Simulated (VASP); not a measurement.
# NiTe2 (Melonite): structure and properties in VASP, part 3 of 6

What structure and properties does r2SCAN + rVV10 give NiTe2 (Melonite), and how near are they to the measured ones? The start is a cell from a database of measured crystal structures.

VASP 6.6.1, plane waves and PAW; the level of theory is named at each step.

Still holding for the runs below: The cell holds one magnetic atom, so no antiferromagnetic order fits into it. The k-mesh is coarse for a metal.

So far. Step 2 (Relaxing cell and atoms (r2SCAN + rVV10)): It ends with a largest force of 0.001 eV/Å and a pressure of 0.03 GPa. The volume lies -0.9 % from that of the database's start, which holds the thermal and zero-point expansion of its experiment. Step 3 (Single point with fields (r2SCAN + rVV10)): In this run the pressure is -0.05 GPa, small enough to go on. The relaxed cell has a = 3.858, c = 5.256 Å (conventional setting).

The database entry behind the starting cell differs from later determinations by our own check (c about 0.7 % long), so it need not match the best structure at ambient conditions.

**4. Band structure (r2SCAN + rVV10)**

This step: r2SCAN with rVV10, spin-polarised from a ferromagnetic start; plane waves and PAW (Ni, Te) (VASP 6.6.1).

The mesh alone shows little of the dispersion and can miss band extrema, so KPOINTS_OPT adds a path through the symmetry points after the self-consistent cycle.

File INCAR:

```
SYSTEM = NiTe2
PREC = Accurate
ENCUT = 400
EDIFF = 1E-06
NELM = 100
ISMEAR = 0
SIGMA = 0.05
LREAL = .FALSE.
ALGO = Normal
METAGGA = R2SCAN
LUSE_VDW = .TRUE.
IVDW_NL = 2
BPARAM = 11.95
CPARAM = 0.0093
LASPH = .TRUE.
NBANDS = 25
ISPIN = 2
MAGMOM = 0.227 0.005 0.005
LMAXMIX = 4
LORBIT = 11
LWAVE = .FALSE.
LCHARG = .FALSE.
KPAR = 2
```

File POSCAR:

```
NiTe2
1.0
    3.8581122831      0.0000000000      0.0000000000
   -1.9290561415      3.3412232478      0.0000000000
    0.0000000000      0.0000000000      5.2562378398
Ni Te
1 2
Direct
    0.0000000000      0.0000000000      0.0000000000
    0.3333333333      0.6666666667      0.2478303056
    0.6666666667      0.3333333333      0.7521696944
```

File KPOINTS:

```
Automatic mesh
0
Gamma
8 8 5
0 0 0
```

File KPOINTS_OPT:

```
Line mode
16
Line-mode
Reciprocal
  0.00000000   0.00000000   0.00000000 GAMMA
  0.50000000   0.00000000   0.00000000 M

  0.50000000   0.00000000   0.00000000 M
  0.33333333   0.33333333   0.00000000 K

  0.33333333   0.33333333   0.00000000 K
  0.00000000   0.00000000   0.00000000 GAMMA

  0.00000000   0.00000000   0.00000000 GAMMA
  0.00000000   0.00000000   0.50000000 A

  0.00000000   0.00000000   0.50000000 A
  0.50000000   0.00000000   0.50000000 L

  0.50000000   0.00000000   0.50000000 L
  0.33333333   0.33333333   0.50000000 H

  0.33333333   0.33333333   0.50000000 H
  0.00000000   0.00000000   0.50000000 A

  0.50000000   0.00000000   0.50000000 L
  0.50000000   0.00000000   0.00000000 M

  0.33333333   0.33333333   0.00000000 K
  0.33333333   0.33333333   0.50000000 H
```

The projector-augmented-wave data sets are Ni and Te (PBE family, release 64).

Started as:

```sh
> mpirun -np 2 vasp_std
```

The program printed:

```text
[banner, memory and clock lines left out]
running    2 mpi-ranks, on    1 nodes
 distrk:  each k-point on    1 cores,    2 groups
 distr:  one band on    1 cores,    1 groups

 POSCAR found type information on POSCAR NiTe
 POSCAR found :  2 types and       3 ions
 [... a notice as in an earlier step ...]

 [... a notice as in an earlier step ...]

 LDA part: xc-table for (None), standard interpolation
 POSCAR, INCAR and KPOINTS ok, starting setup
 FFT: planning ... GRIDC
 FFT: planning ... GRID_SOFT
 FFT: planning ... GRID
 WAVECAR not read
 entering main loop
       N       E                     dE             d eps       ncg     rms          rms(c)
Total rVV10 correction in eV:      0.5391406    29.8114347
Total rVV10 correction in eV:      0.5391406    29.8114347
DAV:   1     0.524571603671E+02    0.52457E+02   -0.72317E+03  4008   0.661E+02
DAV:   2    -0.595046513865E+02   -0.11196E+03   -0.10405E+03  4474   0.172E+02
DAV:   3    -0.669385435428E+02   -0.74339E+01   -0.73199E+01  5081   0.494E+01
DAV:   4    -0.670826112572E+02   -0.14407E+00   -0.14397E+00  4745   0.691E+00
DAV:   5    -0.670873200612E+02   -0.47088E-02   -0.47085E-02  5230   0.133E+00    0.140E+01
Total rVV10 correction in eV:      0.5214966    29.8114365
Total rVV10 correction in eV:      0.5214966    29.8114365
DAV:   6    -0.681363407767E+02   -0.10490E+01   -0.32113E+01  4759   0.842E+01    0.222E+01
Total rVV10 correction in eV:      0.5288104    29.8114371
Total rVV10 correction in eV:      0.5288104    29.8114371
DAV:   7    -0.630672170861E+02    0.50691E+01   -0.54780E+00  5071   0.476E+01    0.641E+00
Total rVV10 correction in eV:      0.5303925    29.8114368
Total rVV10 correction in eV:      0.5303925    29.8114368
DAV:   8    -0.630670957449E+02    0.12134E-03   -0.22454E+00  5179   0.221E+01    0.518E+00
Total rVV10 correction in eV:      0.5299407    29.8114366
Total rVV10 correction in eV:      0.5299407    29.8114366
DAV:   9    -0.629197459452E+02    0.14735E+00   -0.47485E-01  5183   0.899E+00    0.134E+00
Total rVV10 correction in eV:      0.5309427    29.8114367
Total rVV10 correction in eV:      0.5309427    29.8114367
DAV:  10    -0.629224078235E+02   -0.26619E-02   -0.48248E-02  6234   0.232E+00    0.712E-01
Total rVV10 correction in eV:      0.5323079    29.8114367
Total rVV10 correction in eV:      0.5323079    29.8114367
DAV:  11    -0.629256663148E+02   -0.32585E-02   -0.12667E-02  5720   0.102E+00    0.256E-01
Total rVV10 correction in eV:      0.5325877    29.8114367
Total rVV10 correction in eV:      0.5325877    29.8114367
DAV:  12    -0.629262867094E+02   -0.62039E-03   -0.16375E-03  6192   0.375E-01    0.171E-01
Total rVV10 correction in eV:      0.5326586    29.8114367
Total rVV10 correction in eV:      0.5326586    29.8114367
DAV:  13    -0.629263748715E+02   -0.88162E-04   -0.43444E-04  6214   0.176E-01    0.940E-02
Total rVV10 correction in eV:      0.5327996    29.8114367
Total rVV10 correction in eV:      0.5327996    29.8114367
DAV:  14    -0.629264059162E+02   -0.31045E-04   -0.57345E-04  4952   0.235E-01    0.331E-02
Total rVV10 correction in eV:      0.5328395    29.8114367
Total rVV10 correction in eV:      0.5328395    29.8114367
DAV:  15    -0.629264258749E+02   -0.19959E-04   -0.81578E-05  5912   0.555E-02    0.198E-02
Total rVV10 correction in eV:      0.5328280    29.8114367
Total rVV10 correction in eV:      0.5328280    29.8114367
DAV:  16    -0.629264287649E+02   -0.28900E-05   -0.50299E-06  4573   0.217E-02    0.123E-02
Total rVV10 correction in eV:      0.5328247    29.8114367
Total rVV10 correction in eV:      0.5328247    29.8114367
DAV:  17    -0.629264285501E+02    0.21483E-06   -0.68582E-07  2239   0.975E-03
Total rVV10 correction in eV:      0.5328069    29.8114367
Total rVV10 correction in eV:      0.5328069    29.8114367
Total rVV10 correction in eV:      0.5328276    29.8114367
Total rVV10 correction in eV:      0.5328276    29.8114367
   1 F= -.62926429E+02 E0= -.62925804E+02  d E =-.124850E-02  mag=     0.2588
 Start KPOINTS_OPT (optional k-point list driver)
k-point batch [1-40\144]
       N       E                     dE             ncg
DAV:   1     0.775877301465E+04   -0.11830E+05     4032
DAV:   2     0.330425887694E+04   -0.44545E+04     4460
DAV:   3     0.300148384808E+04   -0.30278E+03     5178
DAV:   4     0.299540916323E+04   -0.60747E+01     4901
DAV:   5     0.299520285895E+04   -0.20630E+00     5319
DAV:   6     0.299519191184E+04   -0.10947E-01     5677
DAV:   7     0.299519162358E+04   -0.28825E-03     5500
DAV:   8     0.299519161954E+04   -0.40412E-05     3715
DAV:   9     0.299519161926E+04   -0.28075E-06     3633
[...]
k-point batch [121-144\144]
       N       E                     dE             ncg
DAV:   1     0.123238559718E+05   -0.11388E+05     2400
DAV:   2     0.960134607031E+04   -0.27225E+04     2732
DAV:   3     0.942481640288E+04   -0.17653E+03     2957
DAV:   4     0.942128902268E+04   -0.35274E+01     3007
DAV:   5     0.942117586065E+04   -0.11316E+00     3100
DAV:   6     0.942116948095E+04   -0.63797E-02     3484
DAV:   7     0.942116930707E+04   -0.17388E-03     3179
DAV:   8     0.942116930096E+04   -0.61140E-05     2499
DAV:   9     0.942116930075E+04   -0.20391E-06     2281
```

The job ended after 6.2 min (2 MPI ranks of Intel Xeon Platinum 8488C (Sapphire Rapids), shared host; peak memory 0.69 GiB; 12 min of CPU time).

Parts of OUTCAR (step 4):

```text
The static configuration has the point symmetry D_3d.

 Found     40 irreducible k-points:

   k-points           NKPTS =     40   k-points in BZ     NKDIM =     40   number of bands    NBANDS=     25

   NELECT =      22.0000    total number of electrons

 E-fermi :   8.0920

 spin component 1
 k-point     1 :       0.0000    0.0000    0.0000
  band No.  band energies     occupation
    ...
      4       4.0956      1.00000
      5       4.0957      1.00000
      6       5.5667      1.00000
      7       5.5667      1.00000
      8       6.0904      1.00000
      9       8.3234      0.00000
     10       8.3234      0.00000
     11       8.9005      0.00000
     12       8.9005      0.00000
     13      10.5727      0.00000
    ...

 k-point     2 :       0.1250    0.0000    0.0000
  band No.  band energies     occupation
    ...
      6       5.4397      1.00000
      7       5.5009      1.00000
      8       6.0091      1.00000
      9       6.9866      1.00000
     10       7.5277      1.00000
     11       8.5790      0.00000
     12       9.5125      0.00000
     13      10.3242      0.00000
     14      12.9889      0.00000
     15      14.0458      0.00000
    ...

 k-point     3 :       0.2500    0.0000    0.0000
  band No.  band energies     occupation
    ...
      7       5.3332      1.00000
      8       5.7214      1.00000
      9       6.1985      1.00000
     10       6.6060      1.00000
     11       7.4393      1.00000
     12       9.5149      0.00000
     13       9.9391      0.00000
     14      12.3205      0.00000
     15      15.1781      0.00000
     16      15.2211      0.00000
    ...

 k-point     4 :       0.3750    0.0000    0.0000
  band No.  band energies     occupation
    ...
      7       5.1168      1.00000
      8       5.3944      1.00000
      9       5.9518      1.00000
     10       5.9583      1.00000
     11       6.3926      1.00000
     12       8.4410      0.00000
     13      10.0702      0.00000
     14      11.7161      0.00000
     15      14.5735      0.00000
     16      14.6468      0.00000
    ...

  Total       -0.0511381     -0.0511381     -0.0370360     -0.0000000     -0.0000000     -0.0000000
  in kB       -1.2092045     -1.2092045     -0.8757476     -0.0000000     -0.0000000     -0.0000000
  external PRESSURE =      -1.0980522 kB  Pullay stress =       0.0000000 kB

 POSITION                                       TOTAL-FORCE (eV/Angst)
 -----------------------------------------------------------------------------------
      0.00000      0.00000      0.00000         0.000000      0.000000      0.000000
     -0.00000      2.22748      1.30266         0.000000      0.000000     -0.000847
      1.92906      1.11374      3.95358        -0.000000      0.000000      0.000847
 -----------------------------------------------------------------------------------
    total drift:                               -0.000000     -0.000000     -0.000000

  FREE ENERGIE OF THE ION-ELECTRON SYSTEM (eV)
  ---------------------------------------------------
  free  energy   TOTEN  =       -62.9264285501 eV

  energy  without entropy=      -62.9251800465  energy(sigma->0) =      -62.92580430

 total charge
# of ion       s       p       d       tot
------------------------------------------
    1        0.449   0.529   8.381   9.359
    2        1.405   1.905   0.063   3.374
    3        1.405   1.905   0.063   3.374
--------------------------------------------------
tot          3.260   4.339   8.508  16.107

[... 8 parts as in an earlier step ...]

[... 9 further parts left out ...]
```

Spin-orbit coupling is off here; with elements this heavy it splits and shifts levels by tenths of an eV or more.

Numbers from this step:

- bands: 25
- pressure: -0.1098 GPa

Spin up. The electronic bands at the labelled points (eV, zero at the Fermi level; # counts the bands kept):

```csv
point,#6,#7,#8,#9,#10,#11,#12,#13
Γ,-2.00,0.23,0.23,0.81,0.81,2.48,4.01,6.03
M,-3.15,-2.38,-2.32,-2.04,-0.13,2.00,3.44,6.29
K,-2.44,-2.18,-1.74,-1.74,-0.55,-0.55,3.39,7.75
Γ,-2.00,0.23,0.23,0.81,0.81,2.48,4.01,6.03
A,-1.76,-0.83,-0.34,-0.34,1.56,1.56,5.04,5.61
L,-2.36,-2.28,-2.28,-0.39,0.32,1.08,4.72,5.34
H,-2.83,-2.38,-2.10,-2.10,2.16,2.16,7.30,7.30
A,-1.76,-0.83,-0.34,-0.34,1.56,1.56,5.04,5.61
jump to L,-2.36,-2.28,-2.28,-0.39,0.32,1.08,4.72,5.34
M,-3.15,-2.38,-2.32,-2.04,-0.13,2.00,3.44,6.29
jump to K,-2.44,-2.18,-1.74,-1.74,-0.55,-0.55,3.39,7.75
H,-2.83,-2.38,-2.10,-2.10,2.16,2.16,7.30,7.30
```

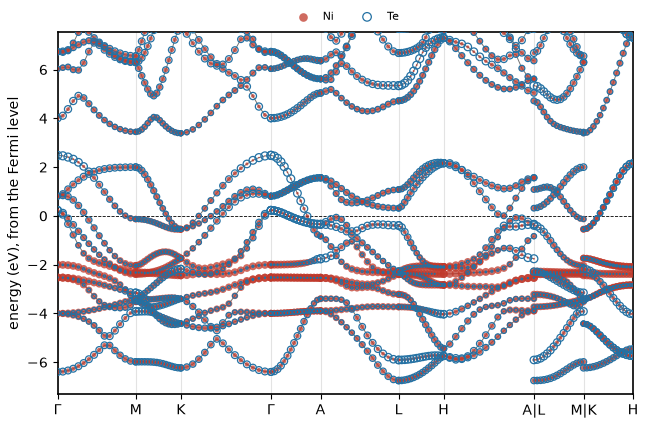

Electronic bands along the path; dots are coloured as in the legend, and their area grows with the weight.

Spin down. Electronic bands along the path, in eV, zero at the Fermi level; # counts the bands kept:

```csv
point,#6,#7,#8,#9,#10,#11,#12,#13
Γ,-1.85,0.22,0.22,1.05,1.05,2.48,4.02,6.07
M,-3.06,-2.21,-2.16,-1.78,0.16,2.21,3.51,6.32
K,-2.29,-2.18,-1.63,-1.63,-0.15,-0.15,3.43,7.79
Γ,-1.85,0.22,0.22,1.05,1.05,2.48,4.02,6.07
A,-1.74,-0.76,-0.34,-0.34,1.80,1.80,5.04,5.62
L,-2.21,-2.15,-2.08,-0.41,0.59,1.31,4.77,5.38
H,-2.41,-2.22,-1.94,-1.94,2.32,2.32,7.34,7.34
A,-1.74,-0.76,-0.34,-0.34,1.80,1.80,5.04,5.62
jump to L,-2.21,-2.15,-2.08,-0.41,0.59,1.31,4.77,5.38
M,-3.06,-2.21,-2.16,-1.78,0.16,2.21,3.51,6.32
jump to K,-2.29,-2.18,-1.63,-1.63,-0.15,-0.15,3.43,7.79
H,-2.41,-2.22,-1.94,-1.94,2.32,2.32,7.34,7.34
```

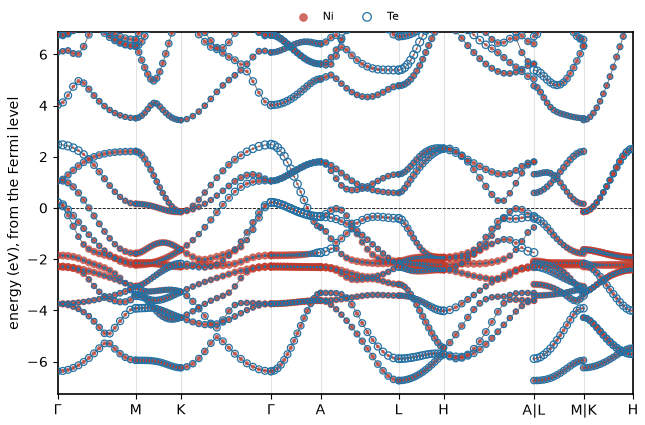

Electronic bands along the path; dots are coloured as in the legend, and their area grows with the weight.

There is no gap at this level.

**A fault in the set-up: a moment that belongs to the k mesh**

The run discussed here is shown in an earlier part, not in this one.

The ground-state single point of NiTe2 at r2SCAN with rVV10 has an 8×8×5 mesh, and keeps a small moment. On a coarse mesh a few levels that happen to lie at the Fermi level act like a peak in the density of states, and the run can gain energy by splitting them. VASP doesn't warn of that.

Below, "first run" is the ground-state single point of NiTe2 at r2SCAN with rVV10, whose input and log are not printed here. The reruns start from the same moments, on denser meshes and with a tighter EDIFF, since a dying moment fades slowly. Changes from the first run's INCAR to the rerun's:

```diff
-EDIFF = 1E-06
+EDIFF = 1E-08
-NELM = 100
+NELM = 400
-LELF = .TRUE.
+KPAR = 4
```

The rerun's KPOINTS:

```
Automatic mesh
0
Gamma
24 24 16
0 0 0
```

KPAR sets how the ranks divide the work, and VASP may round the number of bands up to suit it. Started by `mpirun -np 8 vasp_std`, the last run ends with:

```text
DAV:  22    -0.629320376986E+02    0.33888E-08   -0.22294E-08 34928   0.235E-03
Total rVV10 correction in eV:      0.5327615    29.8114367
Total rVV10 correction in eV:      0.5327615    29.8114367
Total rVV10 correction in eV:      0.5327615    29.8114367
Total rVV10 correction in eV:      0.5327615    29.8114367
Total rVV10 correction in eV:      0.5327612    29.8114367
Total rVV10 correction in eV:      0.5327612    29.8114367
Total rVV10 correction in eV:      0.5327612    29.8114367
Total rVV10 correction in eV:      0.5327612    29.8114367
   1 F= -.62932038E+02 E0= -.62931034E+02  d E =-.200818E-02  mag=     0.0000
```

The runs side by side:

| run | k mesh | moment of the cell (μB) | largest atomic moment (μB) | wall time |
| --- | --- | --- | --- | --- |
| first run | 8×8×5 | 0.259 | 0.227 | 2.4 min on 2 ranks |
| the same again | 8×8×5 | 0.259 | 0.227 | 3.4 min on 2 ranks |
| test | 12×12×8 | 0.136 | 0.119 | 13 min on 2 ranks |
| test | 16×16×10 | 0.027 | 0.024 | 15 min on 4 ranks |
| test | 20×20×12 | 0.000 | 0.000 | 41 min on 4 ranks |
| rerun | 24×24×16 | 0.000 | 0.000 | 44 min on 8 ranks |

The last three rows agree within 0.027 μB, so the tabulated values have converged to about that. The first run was on 2 MPI ranks of Intel Xeon Platinum 8488C (Sapphire Rapids), shared host. The later ones used another build of VASP 6.6.1, on AMD EPYC (Zen 3 and Zen 4) in virtual machines on shared hosts, so their times compare only roughly.

The moment of the cell goes from 0.259 to 0.000 μB and the largest atomic moment goes from 0.227 to 0.000 μB. So at this level NiTe2 has no moment. The moments, spin densities and the splitting of spin-up and spin-down bands above all come from the coarse mesh.

(Continued in part 4 of 6.)

[Lines on the potential files, build, host, timing and source positions are cut from VASP's logs without a mark.]

[Logs are printed without paths, hosts, clocks, repeated set-up lines and the standing remarks that a program may print on its own settings, such as how far it seeks lower states.]

[Hosts, paths, dates, database ids (printed as entryN), source tags and the programs' standing remarks are cut or masked in the printed files.]

[In band tables of VASP the shares of atoms and orbitals are scaled to a sum of 1 inside the atoms' spheres.]
